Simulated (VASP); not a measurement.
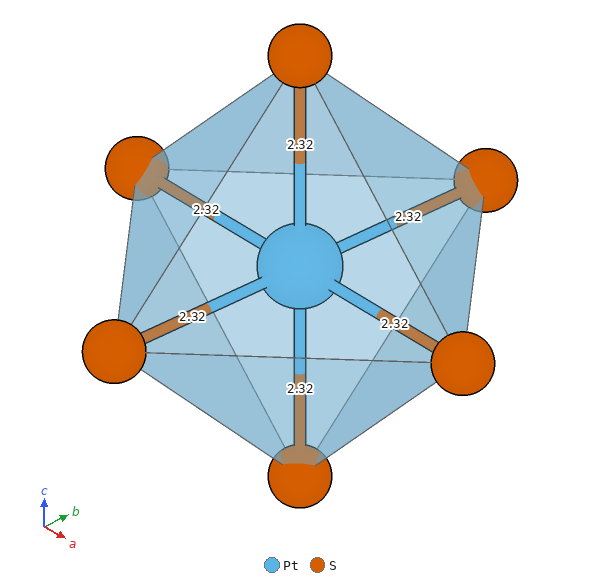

The PtS6 unit about Pt in MnPtS₃. Origin: coordinates from a relaxation with VASP 6.6.1, VASP Kohn-Sham DFT of a periodic cell, PBEsol, VASP PAW PBE potentials, recommended; the starting structure was generated, so it need not be a known form of this composition.

MnPtS3, space group Pm-3m (No. 221), a = 4.649 Å, b = 4.649 Å, c = 4.649 Å, α = 90.00°, β = 90.00°, γ = 90.00°

| site | Wyckoff | x | y | z |
| --- | --- | --- | --- | --- |
| Mn | 1a | 0.0000 | 0.0000 | 0.0000 |
| Pt | 1b | 0.5000 | 0.5000 | 0.5000 |
| S | 3c | 0.0000 | 0.5000 | 0.5000 |

Compute the usual distortion measures of this polyhedron.

Answer. It is closest to the octahedron.

```tsv
measure	value
mean bond length	2.325 Å
bond-length distortion index (Baur)	0.000
effective coordination number (Hoppe)	6.00
shape measure against the octahedron	0.00
shape measure against the trigonal prism	16.74
centre off the ligands' centroid by	0.00 Å
polyhedral volume	16.75 Å³
quadratic elongation	1.000
bond-angle variance	0.0 deg²
```

Run time: the PBEsol cell relaxation behind this (5 atoms in its input) took 3.3 min on one MPI rank of Intel Xeon 6975P-C (Granite Rapids). Command: `mpirun -np 1 vasp_std > vasp.out`. The host was shared with other jobs.

Follow-up:

The output of the VASP run above holds a warning:

```
Your highest band is occupied at some k-points! Unless you are
performing a calculation for an insulator or semiconductor, without
unoccupied bands, you have included TOO FEW BANDS!! Please increase
the parameter NBANDS in file INCAR to ensure that the highest band
is unoccupied at all k-points. It is always recommended to include
a few unoccupied bands to accelerate the convergence of
molecular-dynamics runs (even for insulators or semiconductors),
since the presence of unoccupied bands improves wavefunction
prediction and helps to suppress 'band-crossings'.
```

With 26 bands the highest one wasn't always empty. A run without an empty band can't tell whether further states should be occupied, and if they should, its results are off.

The run was repeated with this line in the INCAR, all else as before:

```
NBANDS = 37
```

The warning no longer appears.

|  | first run | second run |
| --- | --- | --- |
| relaxed length of the first cell vector (Å) | 4.649 | 4.650 |

Here the values hardly move, which could only be known by checking.

Both runs used VASP 6.6.1, the later one in a build with local bug fixes. The second took 8.3 min on one core of an Intel Xeon Platinum 8375C, on a shared host.
